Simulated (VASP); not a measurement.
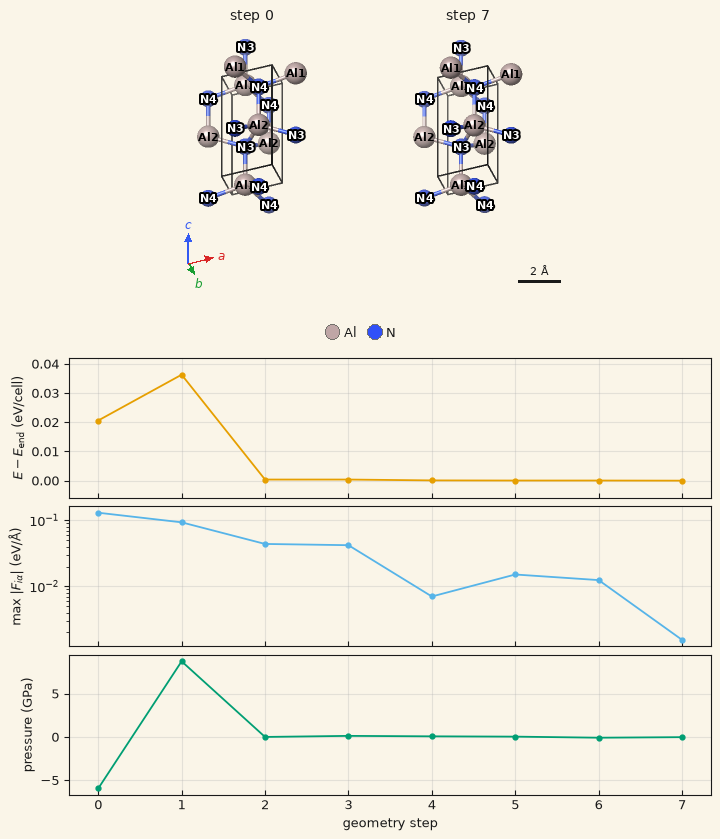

First and last geometry of a relaxation of crystalline AlN (set up in P6_3mc), with the history of the run. A ball-and-stick model of the cell of the calculation, seen from a free direction.

The run lets cell and atoms move.

Method: Kohn-Sham DFT of a periodic cell, PBE, VASP PAW PBE potentials, recommended in VASP.

Input
```
PREC     = Accurate       # precision mode
ENCUT    = 350            # plane-wave cutoff, eV
EDIFF    = 1E-7           # SCF threshold, eV
ISMEAR   = 0              # smearing method
SIGMA    = 0.02           # smearing width, eV
LREAL    = F              # projectors in reciprocal space
LASPH    = T              # aspherical terms in the spheres
NELM     = 60             # most SCF steps
ALGO     = Normal         # electronic algorithm
ISIF     = 3              # what is computed and relaxed
LWAVE    = F              # write WAVECAR
LCHARG   = F              # write CHGCAR
GGA      = PE             # functional
IBRION   = 2              # ionic algorithm
NSW      = 80             # ionic steps
EDIFFG   = -0.002         # ionic threshold
KPAR     = 4
```

Run as
```bash
cat potpaw_PBE.64/Al/POTCAR potpaw_PBE.64/N/POTCAR > POTCAR
mpirun -np 4 vasp_std > vasp.out
```

Q: What do the curves and the structures tell?

A: It converged. After 7 geometry steps the energy has fallen by 20.6 meV per cell of the calculation. The largest force component goes from 0.13 to 0.0015 eV/Å. Pressure: −5.94 GPa at the start and −0.02 GPa at the end. The largest moves relative to the cell, 0.006 Å, are those of Al1, Al2, N3 and N4. Al1 goes along −c. By element the largest moves are Al 0.006 Å, N 0.006 Å. The drawn cell changes as follows: a = b 3.113 → 3.088 Å (−0.8 %), c 4.981 → 4.938 Å (−0.9 %); the volume changes by −2.4 %. Some distances before and after: Al1–N4 1.894 → 1.875 Å, Al1–N3 1.893 → 1.888 Å. The space group stays P6_3mc (No. 186). At step 1 the optimiser overshot: the energy rose above the start, and later steps came back.

```tsv
step	E − E(0), meV/atom	largest force component, eV/Å	pressure, GPa	volume, Å³/atom
0	0.00	0.1309	-5.94	10.451
1	3.92	0.0936	8.73	9.875
2	-5.06	0.0440	0.00	10.200
3	-5.06	0.0421	0.13	10.195
4	-5.13	0.0070	0.07	10.196
5	-5.14	0.0151	0.04	10.196
6	-5.14	0.0125	-0.08	10.201
7	-5.15	0.0015	-0.02	10.198
```

The PBE cell relaxation behind this (4 atoms in its input) took 24 s on 4 MPI ranks of AMD EPYC 7R13 (Zen 3). The host was shared with other jobs, which can slow a run.

Follow-up:

There is a fault in the input of the VASP run above. ENCUT = 350 eV lies below the default cutoff (ENMAX) of the N potential. An incomplete basis shows most in the stress, where it acts as a false pressure (Pulay stress), and so also in a relaxed cell. The usual choice for stresses is about 1.3 times the largest ENMAX.

The run was repeated with this line in the INCAR, and nothing else changed:

```
ENCUT = 520
```

|  | first run | second run |
| --- | --- | --- |
| relaxed volume per atom (Å³) | 10.20 | 10.63 |
| relaxed length of the first cell vector (Å) | 3.088 | 3.129 |
| relaxed length of the third cell vector (Å) | 4.938 | 5.016 |
| gap on the k mesh (eV) | 4.38 | 4.06 |

With the change the relaxed volume per atom grows by 0.43 Å³ (4.2 %) and the gap falls by 0.32 eV. As far as this setting goes, the second run's values are the better ones. The other settings and the input cell are as before, and weren't tested. The table's cell vectors are those of the input file, which needn't be the axes named or drawn above.

Both runs used VASP 6.6.1, the later one in a build with local bug fixes that don't change this comparison. The second took 86 s on one core of an Intel Xeon Platinum 8259CL, on a shared host.
